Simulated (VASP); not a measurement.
# SbW2: geometry relaxation (part 1 of 2)

- system: SbW2 (Fm-3m, 3 atoms in the cell)
- method: Kohn-Sham DFT of a periodic cell, vdW-DF-cx, VASP PAW PBE potentials, recommended, no spin polarisation (VASP 6.6.1)

The structure was built on a prototype by a generator; it need not be a known phase. It belongs to a series of runs on one base structure; here: xc = vdW-DF-cx.

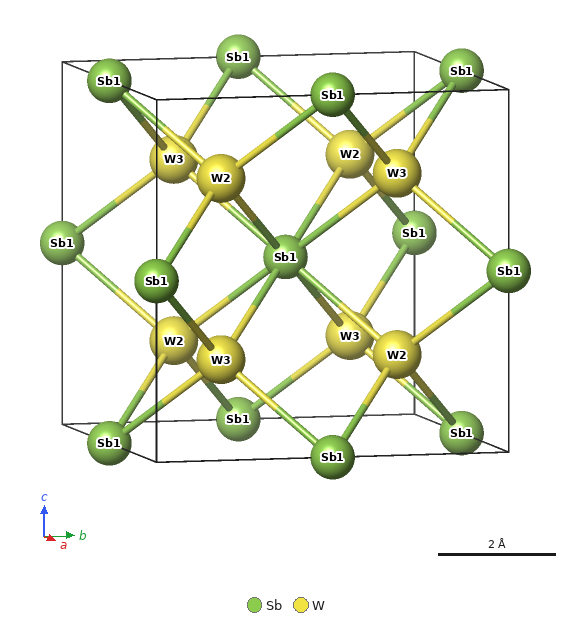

*The input geometry (ball-and-stick view of the cell 4 times as large as that of the calculation, set on its symmetry axes, seen slightly off an axis; atoms are numbered from 1 in the order of the input).*

Near neighbours in the crystal (not all of them lie inside the picture): Sb has 8 W at 2.71 Å; W has 4 Sb at 2.71 Å.

INCAR:
```
SYSTEM = SbW2
  PREC = Accurate
  ENCUT = 600
  EDIFF = 1E-6
  ISMEAR = -1
  SIGMA = 0.05
  LREAL = .False.
  LASPH = .True.
  NELM = 100
  ALGO = Fast
  ISIF = 3
  LWAVE = .False.
  LCHARG = .False.
  GGA = CX
  LUSE_VDW = .True.
  AGGAC = 0.0
  IBRION = 2
  NSW = 60
  EDIFFG = -0.02
```

KPOINTS:
```
regular mesh
0
Gamma
  7 7 7
  0 0 0
```

POSCAR:
```
SbW2
1.0
    0.0000000000      3.1330100000      3.1330100000
    3.1330100000      0.0000000000      3.1330100000
    3.1330100000      3.1330100000      0.0000000000
Sb W
1 2
Direct
    0.5000000000      0.5000000000      0.5000000000
    0.2500000000      0.2500000000      0.2500000000
    0.7500000000      0.7500000000      0.7500000000
```

Command:
```bash
mpirun -np 1 vasp_std > vasp.out
```

OSZICAR:
```
N       E                     dE             d eps       ncg     rms          rms(c)
DAV:   1     0.380470696103E+03    0.38047E+03   -0.20456E+04   832   0.186E+03
DAV:   2    -0.352879540804E+01   -0.38400E+03   -0.37761E+03   896   0.516E+02
DAV:   3    -0.190795064948E+02   -0.15551E+02   -0.14637E+02   996   0.967E+01
DAV:   4    -0.196025328334E+02   -0.52303E+00   -0.50914E+00  1120   0.165E+01
DAV:   5    -0.196143889673E+02   -0.11856E-01   -0.11832E-01  1016   0.184E+00    0.210E+01
RMM:   6    -0.185442939083E+02    0.10701E+01   -0.30240E+00   800   0.115E+01    0.822E+00
RMM:   7    -0.185348887138E+02    0.94052E-02   -0.20691E+00   849   0.758E+00    0.139E+00
RMM:   8    -0.185230650103E+02    0.11824E-01   -0.48045E-01   803   0.472E+00    0.211E+00
RMM:   9    -0.185104881382E+02    0.12577E-01   -0.89018E-02   878   0.193E+00    0.815E-02
RMM:  10    -0.185125768426E+02   -0.20887E-02   -0.24423E-02   940   0.781E-01    0.275E-01
RMM:  11    -0.185120133771E+02    0.56347E-03   -0.31915E-03   863   0.388E-01    0.168E-01
RMM:  12    -0.185117833810E+02    0.23000E-03   -0.23483E-03   839   0.296E-01    0.136E-02
RMM:  13    -0.185118233213E+02   -0.39940E-04   -0.43560E-04  1082   0.129E-01    0.867E-03
RMM:  14    -0.185118314219E+02   -0.81007E-05   -0.83370E-05   830   0.401E-02    0.197E-02
RMM:  15    -0.185118301827E+02    0.12392E-05   -0.14865E-05   778   0.207E-02    0.967E-03
RMM:  16    -0.185118301722E+02    0.10525E-07   -0.45337E-06   603   0.965E-03
   1 F= -.18511830E+02 E0= -.18494067E+02  d E =-.185118E+02
       N       E                     dE             d eps       ncg     rms          rms(c)
DAV:   1    -0.202301528080E+02   -0.17183E+01   -0.44041E+01   800   0.749E+01    0.155E+01
RMM:   2    -0.185879165513E+02    0.16422E+01   -0.42710E+00   807   0.172E+01    0.341E+00
RMM:   3    -0.184252934760E+02    0.16262E+00   -0.20139E+00   831   0.100E+01    0.366E+00
RMM:   4    -0.184437663972E+02   -0.18473E-01   -0.27151E-01   822   0.385E+00    0.182E+00
RMM:   5    -0.184280134544E+02    0.15753E-01   -0.13575E-01   855   0.294E+00    0.249E-01
RMM:   6    -0.184308497382E+02   -0.28363E-02   -0.30853E-02   973   0.124E+00    0.201E-01
RMM:   7    -0.184307794478E+02    0.70290E-04   -0.30313E-03   933   0.478E-01    0.130E-01
RMM:   8    -0.184305425432E+02    0.23690E-03   -0.13941E-03   825   0.302E-01    0.115E-01
RMM:   9    -0.184319581356E+02   -0.14156E-02   -0.96675E-03  1084   0.638E-01    0.376E-01
RMM:  10    -0.184305190649E+02    0.14391E-02   -0.39103E-03   913   0.419E-01    0.125E-01
RMM:  11    -0.184305093074E+02    0.97575E-05   -0.22560E-03   864   0.285E-01    0.300E-02
RMM:  12    -0.184304750472E+02    0.34260E-04   -0.40117E-04   800   0.156E-01    0.304E-02
RMM:  13    -0.184304772293E+02   -0.21821E-05   -0.38942E-05   866   0.466E-02    0.357E-02
RMM:  14    -0.184304893625E+02   -0.12133E-04   -0.31513E-05   768   0.340E-02    0.601E-02
RMM:  15    -0.184304822569E+02    0.71056E-05   -0.52208E-06   661   0.190E-02    0.596E-02
RMM:  16    -0.184304773936E+02    0.48633E-05   -0.59424E-06   632   0.193E-02    0.491E-02
RMM:  17    -0.184304772612E+02    0.13245E-06   -0.12594E-06   486   0.749E-03
   2 F= -.18430477E+02 E0= -.18414857E+02  d E =0.813529E-01
       N       E                     dE             d eps       ncg     rms          rms(c)
DAV:   1    -0.194485996705E+02   -0.10181E+01   -0.23150E+01   876   0.568E+01    0.931E+00
RMM:   2    -0.185868605149E+02    0.86174E+00   -0.23779E+00   808   0.125E+01    0.236E+00
RMM:   3    -0.185280348983E+02    0.58826E-01   -0.11146E+00   857   0.719E+00    0.205E+00
RMM:   4    -0.185320911547E+02   -0.40563E-02   -0.15047E-01   820   0.272E+00    0.850E-01
RMM:   5    -0.185286695377E+02    0.34216E-02   -0.54931E-02   892   0.172E+00    0.185E-01
RMM:   6    -0.185298521205E+02   -0.11826E-02   -0.14832E-02   981   0.831E-01    0.221E-01
RMM:   7    -0.185297801390E+02    0.71982E-04   -0.17239E-03   918   0.345E-01    0.202E-01
RMM:   8    -0.185295824476E+02    0.19769E-03   -0.94456E-04   918   0.239E-01    0.955E-02
RMM:   9    -0.185295678050E+02    0.14643E-04   -0.47510E-04   874   0.114E-01    0.273E-02
RMM:  10    -0.185295764186E+02   -0.86136E-05   -0.10052E-04   857   0.496E-02    0.327E-02
RMM:  11    -0.185295782961E+02   -0.18775E-05   -0.20432E-05   765   0.212E-02    0.322E-02
RMM:  12    -0.185295740760E+02    0.42201E-05   -0.27368E-05   731   0.229E-02    0.412E-03
RMM:  13    -0.185295746201E+02   -0.54401E-06   -0.38366E-06   639   0.109E-02
   3 F= -.18529575E+02 E0= -.18512503E+02  d E =-.177444E-01
```

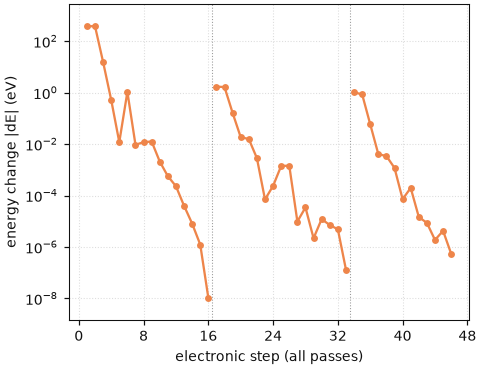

*Convergence of the self-consistent field: energy change |dE| against the electronic step. Each stretch between dotted lines is the SCF of one geometry step of a relaxation.*

The 3 ionic steps take 13 to 17 electronic steps each. The density is held fixed in the first few steps, and dE rises again when its update begins.

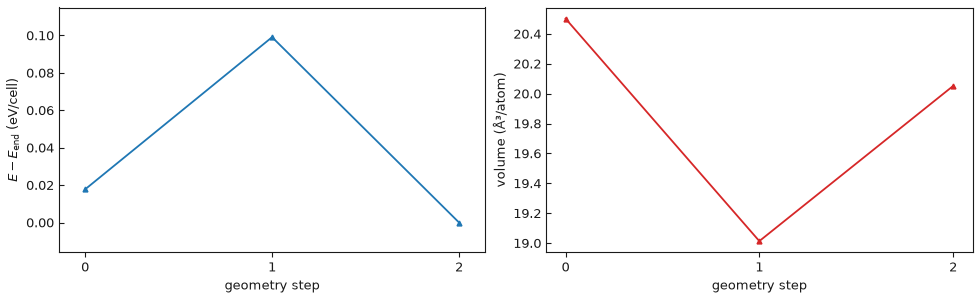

*Progress of the relaxation, step by step (steps are counted from 0).*

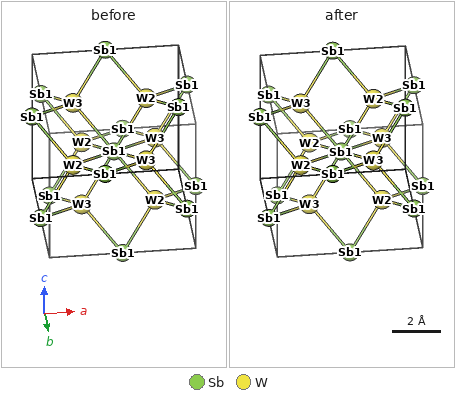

*Before (left) and after (right) the relaxation, at one scale (ball-and-stick view of the cell 4 times as large as that of the calculation, set on its symmetry axes, seen at an oblique angle).*

Over 2 geometry steps the energy falls by 17.7 meV per cell of the calculation. All forces vanish by symmetry, so only the cell relaxes. No atom moves by more than 0.005 Å relative to the cell. Cell: a = b = c 6.266 → 6.220 Å (−0.7 %). Volume −2.2 %. Among the contacts that change: Sb1–W2 2.713 → 2.693 Å. The space group stays Fm-3m (No. 225). (Atoms are counted from 1 in the order of the input.)

Parts of OUTCAR:
```
SYSTEM = SbW2
   PREC = Accurate
   ENCUT = 600
   EDIFF = 1E-6
   ISMEAR = -1
   LREAL = .False.
   LASPH = .True.
   NELM = 100
   ISIF = 3
   GGA = CX
   IBRION = 2
   NSW = 60
   EDIFFG = -0.02

 ion  position               nearest neighbor table
   1  0.500  0.500  0.500-   2 2.71   2 2.71   2 2.71   3 2.71   3 2.71   3 2.71   3 2.71   2 2.71

   2  0.250  0.250  0.250-   1 2.71   1 2.71   1 2.71   1 2.71   3 3.13   3 3.13   3 3.13   3 3.13
                             3 3.13   3 3.13
   3  0.750  0.750  0.750-   1 2.71   1 2.71   1 2.71   1 2.71   2 3.13   2 3.13   2 3.13   2 3.13
                             2 3.13   2 3.13

  LATTYP: Found a face centered cubic cell.
 ALAT       =     6.2660200000

  Lattice vectors:

 A1 = (   0.0000000000,   3.1330100000,   3.1330100000)
 A2 = (   3.1330100000,   0.0000000000,   3.1330100000)
 A3 = (   3.1330100000,   3.1330100000,   0.0000000000)

Analysis of symmetry for initial positions (statically):
=====================================================================
 Subroutine PRICEL returns:
 Original cell was already a primitive cell.

 Routine SETGRP: Setting up the symmetry group for a
 face centered cubic supercell.

 Subroutine GETGRP returns: Found 48 space group operations
 (whereof 48 operations were pure point group operations)
 out of a pool of 48 trial point group operations.

The static configuration has the point symmetry O_h .

Analysis of symmetry for dynamics (positions and initial velocities):
=====================================================================
 Subroutine PRICEL returns:
 Original cell was already a primitive cell.

 Routine SETGRP: Setting up the symmetry group for a
 face centered cubic supercell.

 Subroutine GETGRP returns: Found 48 space group operations
 (whereof 48 operations were pure point group operations)
 out of a pool of 48 trial point group operations.

The dynamic configuration has the point symmetry O_h .

 Subroutine INISYM returns: Found 48 space group operations
 (whereof 48 operations are pure point group operations),
 and found     1 'primitive' translations

----------------------------------------------------------------------------------------

                                     Primitive cell

  volume of cell :      61.5057

  direct lattice vectors                    reciprocal lattice vectors
     0.000000000  3.133010000  3.133010000    -0.159590937  0.159590937  0.159590937
     3.133010000  0.000000000  3.133010000     0.159590937 -0.159590937  0.159590937
     3.133010000  3.133010000  0.000000000     0.159590937  0.159590937 -0.159590937

  length of vectors
     4.430745233  4.430745233  4.430745233     0.276419610  0.276419610  0.276419610

  position of ions in fractional coordinates (direct lattice)
     0.500000000  0.500000000  0.500000000
     0.250000000  0.250000000  0.250000000
     0.750000000  0.750000000  0.750000000

  ion indices of the primitive-cell ions
   primitive index   ion index
                 1           1
                 2           2
                 3           3

----------------------------------------------------------------------------------------

 KPOINTS: regular mesh

Automatic generation of k-mesh.
 Grid dimensions read from file:
 generate k-points for:    7    7    7

 Generating k-lattice:

  Cartesian coordinates                     Fractional coordinates (reciprocal lattice)
    -0.022798705  0.022798705  0.022798705     0.142857143  0.000000000  0.000000000
     0.022798705 -0.022798705  0.022798705     0.000000000  0.142857143  0.000000000
     0.022798705  0.022798705 -0.022798705     0.000000000  0.000000000  0.142857143

  Length of vectors
     0.039488516  0.039488516  0.039488516

  Shift w.r.t. Gamma in fractional coordinates (k-lattice)
     0.000000000  0.000000000  0.000000000

 Subroutine IBZKPT returns following result:
 ===========================================

 Found     20 irreducible k-points:

 Following reciprocal coordinates:
            Coordinates               Weight
  0.000000  0.000000  0.000000      1.000000
  0.142857  0.000000  0.000000      8.000000
  0.285714  0.000000  0.000000      8.000000
  0.428571  0.000000  0.000000      8.000000
  0.142857  0.142857  0.000000      6.000000
  0.285714  0.142857  0.000000     24.000000
  0.428571  0.142857  0.000000     24.000000
 -0.428571  0.142857  0.000000     24.000000
 -0.285714  0.142857  0.000000     24.000000
 -0.142857  0.142857  0.000000     12.000000
  0.285714  0.285714  0.000000      6.000000
  0.428571  0.285714  0.000000     24.000000
 -0.428571  0.285714  0.000000     24.000000
 -0.285714  0.285714  0.000000     12.000000
  0.428571  0.428571  0.000000      6.000000
 -0.428571  0.428571  0.000000     12.000000
  0.428571  0.285714  0.142857     24.000000
 -0.428571  0.285714  0.142857     48.000000
 -0.428571  0.428571  0.142857     24.000000
 -0.285714  0.428571  0.142857     24.000000
   k-points           NKPTS =     20   k-points in BZ     NKDIM =     20   number of bands    NBANDS=     20
   number of dos      NEDOS =    301   number of ions     NIONS =      3
   total plane-waves  NPLWV =  46656
   dimension x,y,z NGX =    36 NGY =   36 NGZ =   36
   dimension x,y,z NGXF=    72 NGYF=   72 NGZF=   72
   ions per type =               1   2
   NGX,Y,Z   is equivalent  to a cutoff of  13.51, 13.51, 13.51 a.u.
   NGXF,Y,Z  is equivalent  to a cutoff of  27.02, 27.02, 27.02 a.u.
 SYSTEM =  SbW2
   PREC   = accura    normal or accurate (medium, high low for compatibility)
   ISTART =      0    job   : 0-new  1-cont  2-samecut
   ICHARG =      2    charge: 1-file 2-atom 10-const
   ISPIN  =      1    spin polarized calculation?
   LNONCOLLINEAR =      F non collinear calculations
   LSORBIT =      F    spin-orbit coupling
   LASPH  =      T    aspherical Exc in radial PAW
   ENCUT  =  600.0 eV  44.10 Ry    6.64 a.u.   8.85  8.85  8.85*2*pi/ulx,y,z
   NELM   =    100;   NELMIN=  2; NELMDL= -5     # of ELM steps
   EDIFF  = 0.1E-05   stopping-criterion for ELM
   LREAL  =      F    real-space projection
   EDIFFG = -.2E-01   stopping-criterion for IOM
   NSW    =     60    number of steps for IOM
   IBRION =      2    ionic relax: 0-MD 1-quasi-New 2-CG
   NFREE  =      1    steps in history (QN), initial steepest desc. (CG)
   ISIF   =      3    stress and relaxation
   ISYM   =      2    0-nonsym 1-usesym 2-fastsym
   POTIM  = 0.5000    time-step for ionic-motion
   TEBEG  =    0.0;   TEEND  =   0.0 temperature during run
   PSTRESS=    0.0 pullay stress
   NELECT =      33.0000    total number of electrons
   NUPDOWN=      -1.0000    fix difference up-down
   EMIN   =  10.00;   EMAX   =-10.00  energy-range for DOS
   EFERMI =   0.00;   METHOD = LEGACY
   ISMEAR =    -1;   SIGMA  =   0.05  broadening in eV -4-tet -1-fermi 0-gaus
   EFERMI_NEDOS =   21; number of points for ismear=-14 and -15
   IALGO  =     68    algorithm
   IMIX   =      4    mixing-type and parameters
     AMIX     =   0.40;   BMIX     =  1.00
     AMIX_MAG =   1.60;   BMIX_MAG =  1.00
  volume/ion in A,a.u.               =      20.50       138.35
  Fermi-wavevector in a.u.,A,eV,Ry     =   1.330274  2.513853 24.077255  1.769628
  Thomas-Fermi vector in A             =   2.459373
   LORBIT       =      0    0 simple, 1 ext, 2 COOP (PROOUT), +10 PAW based schemes
   GGA     = CX    functional components
   LHFCALC =     F    Hartree Fock is set to
   AEXX    =    0.0000 exact exchange contribution
   IVDW_NL    =     1    kernel type
   BPARAM     = 6.3000
   IVDW    =     0    specifies the selected vdW correction
   LEPSILON=     F    determine dielectric tensor
   LRPA    =     F    only Hartree local field effects (RPA)
 conjugate gradient relaxation of ions
 non-spin polarized calculation
 RMM-DIIS sequential band-by-band and
  energy-cutoff  :      600.00
  volume of cell :       61.51
 maximum number of plane-waves:      2085
   NGX = 17   NGY = 17   NGZ = 17

--------------------------------------- Ionic step        1  -------------------------------------------

 number of electron      33.0000001 magnetization

 Free energy of the ion-electron system (eV)
  ---------------------------------------------------
  ext. energy  EPLUGINS =         0.00000000
  ---------------------------------------------------
  free energy    TOTEN  =       -18.51183017 eV

  energy without entropy =      -18.47630479  energy(sigma->0) =      -18.49406748

------------------------ aborting loop because EDIFF is reached ----------------------------------------

  FORCE on cell =-STRESS in cart. coord.  units (eV):
  Direction    XX          YY          ZZ          XY          YZ          ZX
  --------------------------------------------------------------------------------------
  -------------------------------------------------------------------------------------
  Total       -1.5426622     -1.5426622     -1.5426622      0.0000000      0.0000000      0.0000000
  in kB      -40.1851964    -40.1851964    -40.1851964      0.0000000      0.0000000      0.0000000
  external PRESSURE =     -40.1851964 kB  Pullay stress =       0.0000000 kB

 VOLUME and BASIS-vectors are now :
```

(Continued in part 2 of 2.)

The vdW-DF-cx cell relaxation behind this (3 atoms in its input) took 3.4 min on one MPI rank of Intel Xeon 6975P-C (Granite Rapids). The host was shared, so the time is rough.

A second look at the settings:

The output of the VASP run above holds a warning:

```
Your highest band is occupied at some k-points! Unless you are
performing a calculation for an insulator or semiconductor, without
unoccupied bands, you have included TOO FEW BANDS!! Please increase
the parameter NBANDS in file INCAR to ensure that the highest band
is unoccupied at all k-points. It is always recommended to include
a few unoccupied bands to accelerate the convergence of
molecular-dynamics runs (even for insulators or semiconductors),
since the presence of unoccupied bands improves wavefunction
prediction and helps to suppress 'band-crossings'.
```

With 20 bands the highest one wasn't always empty. A run without an empty band can't tell whether further states should be occupied, and if they should, its results are off.

So the calculation was run again with this line in the INCAR, and nothing else changed:

```
NBANDS = 28
```

The warning no longer appears.

|  | first run | second run |
| --- | --- | --- |
| energy per atom, σ → 0 (eV) | -6.1708 | -6.1708 |

Here the values hardly move, which could only be known by checking.

Both runs used VASP 6.6.1, the later one in a build with local bug fixes. The second took 11 min on one core of an Intel Xeon 6975P-C, on a shared host.
